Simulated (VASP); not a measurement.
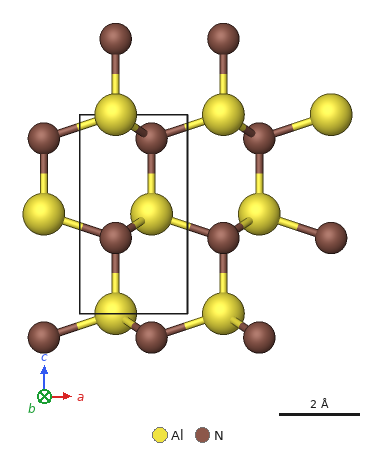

This is the input geometry for a relaxation of a crystal of AlN (set up in P6_3mc). Style: ball-and-stick. Shown: the cell of the calculation, repeated 2 × 1 × 1 with one cell outlined, along the b axis.

The run lets cell and atoms move.

Computed with Kohn-Sham DFT of a periodic cell, LDA, VASP PAW LDA potentials, recommended (VASP).

The input:
```
ALGO     = Fast           # electronic algorithm
EDIFF    = 1E-7           # SCF threshold, eV
EDIFFG   = -0.002         # ionic threshold
ENCUT    = 350            # plane-wave cutoff, eV
IBRION   = 2              # ionic algorithm
ISIF     = 3              # what is computed and relaxed
ISMEAR   = 0              # smearing method
KPAR     = 4            
LASPH    = True           # aspherical terms in the spheres
LCHARG   = False          # write CHGCAR
LREAL    = False          # projectors in reciprocal space
LWAVE    = False          # write WAVECAR
NELM     = 80             # most SCF steps
NSW      = 80             # ionic steps
PREC     = Accurate       # precision mode
SIGMA    = 0.02           # smearing width, eV
```

Command:
```bash
cat potpaw_LDA.64/Al/POTCAR potpaw_LDA.64/N/POTCAR > POTCAR
mpirun -np 4 vasp_std > vasp.out
```

The structure:
```
Al N
1.0
     3.11300    0.00000    0.00000
    -1.55650    2.69594    0.00000
     0.00000    0.00000    4.98100
Al N
2 2
Cartesian
  0.0000 1.7973 0.0000
  1.5565 0.8986 2.4905
  0.0000 1.7973 1.8928
  1.5565 0.8986 4.3833
```

Where does the relaxation end?

After 7 geometry steps the energy has fallen by 24.9 meV per atom. Largest force component: 0.12 eV/Å at the start, 0.0012 eV/Å at the end. The pressure goes from −13.52 to −0.01 GPa. The largest moves relative to the cell, 0.007 Å, are those of Al and N atoms. By element the largest moves are Al 0.007 Å, N 0.007 Å. Cell: a = b 3.113 → 3.058 Å (−1.8 %), c 4.981 → 4.884 Å (−1.9 %). Volume −5.4 %. Among the contacts that change: Al–N 1.894 → 1.856 Å. The space group stays P6_3mc (No. 186). At step 1 the optimiser overshot: the energy rose above the start, and later steps came back.

History of the run:

| step | E − E(0), meV/atom | largest force component, eV/Å | pressure, GPa | volume, Å³/atom |
| --- | --- | --- | --- | --- |
| 0 | 0.00 | 0.1218 | -13.52 | 10.451 |
| 1 | 25.10 | 0.0863 | 23.17 | 9.173 |
| 2 | -24.69 | 0.0616 | -0.26 | 9.904 |
| 3 | -24.70 | 0.0599 | 0.03 | 9.893 |
| 4 | -24.84 | 0.0117 | 0.01 | 9.892 |
| 5 | -24.87 | 0.0189 | -0.01 | 9.892 |
| 6 | -24.87 | 0.0215 | -0.01 | 9.891 |
| 7 | -24.89 | 0.0012 | -0.01 | 9.892 |

The end point in the same view:

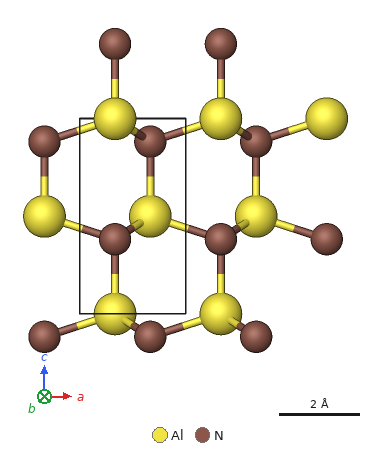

Run time: the LDA cell relaxation behind this (4 atoms in its input) took 9.5 s on 4 MPI ranks of Intel Xeon Platinum 8375C (Ice Lake). The host was shared, so the time is rough.

A closer look at the VASP input:

A setting needs another look in the VASP run above. ENCUT = 350 eV lies below the default cutoff (ENMAX) of the N potential. An incomplete basis shows most in the stress, where it acts as a false pressure (Pulay stress), and so also in a relaxed cell. The usual choice for stresses is about 1.3 times the largest ENMAX.

So the calculation was run again with this line in the INCAR, and nothing else changed:

```
ENCUT = 520
```

|  | first run | second run |
| --- | --- | --- |
| relaxed volume per atom (Å³) | 9.89 | 10.24 |
| relaxed length of the first cell vector (Å) | 3.058 | 3.092 |
| relaxed length of the third cell vector (Å) | 4.884 | 4.948 |
| gap on the k mesh (eV) | 4.68 | 4.40 |

With the change the relaxed volume per atom grows by 0.35 Å³ (3.5 %) and the gap falls by 0.28 eV. As far as this setting goes, the second run's values are the better ones. The other settings and the input cell are as before, and weren't tested.

Both runs used VASP 6.6.1, the later one in a build with local bug fixes that don't change this comparison. The second took 42 s on one core of an Intel Xeon Platinum 8375C, on a shared host.
